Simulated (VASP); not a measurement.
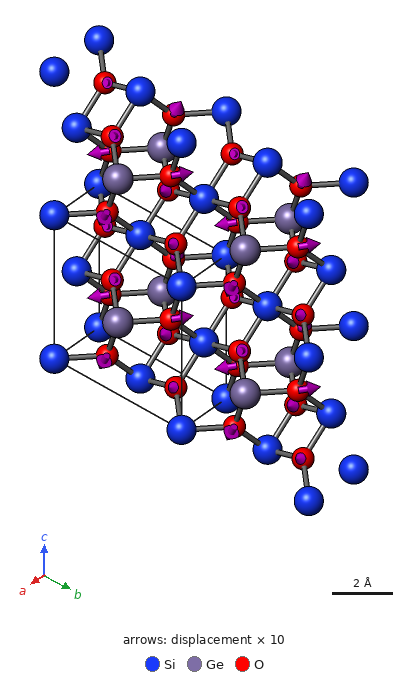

A relaxation of a crystal of Si₃GeO₈ (a generated structure, set up in C2/m). The starting structure is drawn; purple arrows show the displacements (the part carried along by the change of the cell is left out), magnified 10 times.

A ball-and-stick model of the cell of the calculation, repeated 1 × 2 × 2 with one cell outlined, seen slightly off an axis.

The run lets cell and atoms move.

Theory: Kohn-Sham DFT of a periodic cell, LDA, VASP PAW LDA potentials, recommended (VASP 6.6.1).

The input:
```
  ALGO = Normal
  EDIFF = 1E-6
  EDIFFG = -0.01
  ENCUT = 300
  IBRION = 2
  ISIF = 3
  ISMEAR = 0
  KPAR = 4
  LASPH = T
  LCHARG = F
  LREAL = F
  LWAVE = F
  NELM = 100
  NSW = 40
  PREC = Accurate
  SIGMA = 0.02
```

Command:
```bash
cat potpaw_LDA.64/Si/POTCAR potpaw_LDA.64/Ge_d/POTCAR potpaw_LDA.64/O/POTCAR > POTCAR
mpirun -np 4 vasp_std > vasp.out
```

### Atoms of which element are displaced furthest, and by how much?

Oxygen: up to 0.080 Å, against 0.000 Å for silicon.

### What happened in the run?

Over 16 geometry steps the energy falls by 237 meV per atom. Largest force component: 2 eV/Å at the start, 0.0065 eV/Å at the end. The pressure goes from −61.85 to 0.04 GPa. The largest moves relative to the cell, 0.080 Å, are those of O atoms. Si and Ge stay in place. The drawn cell changes as follows: a 4.214 → 4.042 Å (−4.1 %), b = c 5.030 → 4.828 Å (−4.0 %), α 113.8° → 113.4°, β 90.0° → 90.2°, γ 90.0° → 89.8°; the volume changes by −11.4 %. Among the contacts that change: O–Si 1.822 → 1.701 Å, O–Si 1.822 → 1.730 Å, O–Si 1.796 → 1.705 Å, O–Si 1.796 → 1.743 Å. Among the angles between lasting bonds that change: O–Si–O 99.8° → 95.1°, O–Si–O 80.2° → 84.9°, Si–O–Si 130.1° → 134.7°. The space group stays C2/m (No. 12). At step 1 the optimiser overshot: the energy rose above the start, and later steps came back. The volume changes by over a tenth within one run on a fixed set of plane waves, so the end point should be relaxed again from the new cell.

Timing: the LDA cell relaxation behind this (12 atoms in its input) took 1.9 min (wall time) on 4 MPI ranks of Intel Xeon Platinum 8488C (Sapphire Rapids). The host was shared with other jobs, which can slow a run.

Checking the settings:

There is a fault in the input of the VASP run above. ENCUT = 300 eV lies below the default cutoff (ENMAX) of the O potential. An incomplete basis shows most in the stress, where it acts as a false pressure (Pulay stress), and so also in a relaxed cell. The usual choice for stresses is about 1.3 times the largest ENMAX.

So the calculation was run again with this line in the INCAR, all else as before:

```
ENCUT = 520
```

|  | first run | second run |
| --- | --- | --- |
| relaxed volume per atom (Å³) | 7.20 | 8.05 |
| relaxed length of the first cell vector (Å) | 4.042 | 4.216 |
| relaxed length of the second cell vector (Å) | 4.828 | 5.011 |
| relaxed length of the third cell vector (Å) | 4.828 | 5.011 |
| gap on the k mesh (eV) | 5.49 | 4.13 |

With the change the gap falls by 1.36 eV and the relaxed volume per atom grows by 0.85 Å³ (12 %). As far as this setting goes, the second run's values are the better ones. The other settings and the input cell are as before, and weren't tested. The table's cell vectors are those of the input file, which needn't be the axes named or drawn above.

Both runs used VASP 6.6.1, the later one in a build with local bug fixes that don't change this comparison. The second took 12 min on one core of an Intel Xeon Platinum 8375C, on a shared host.
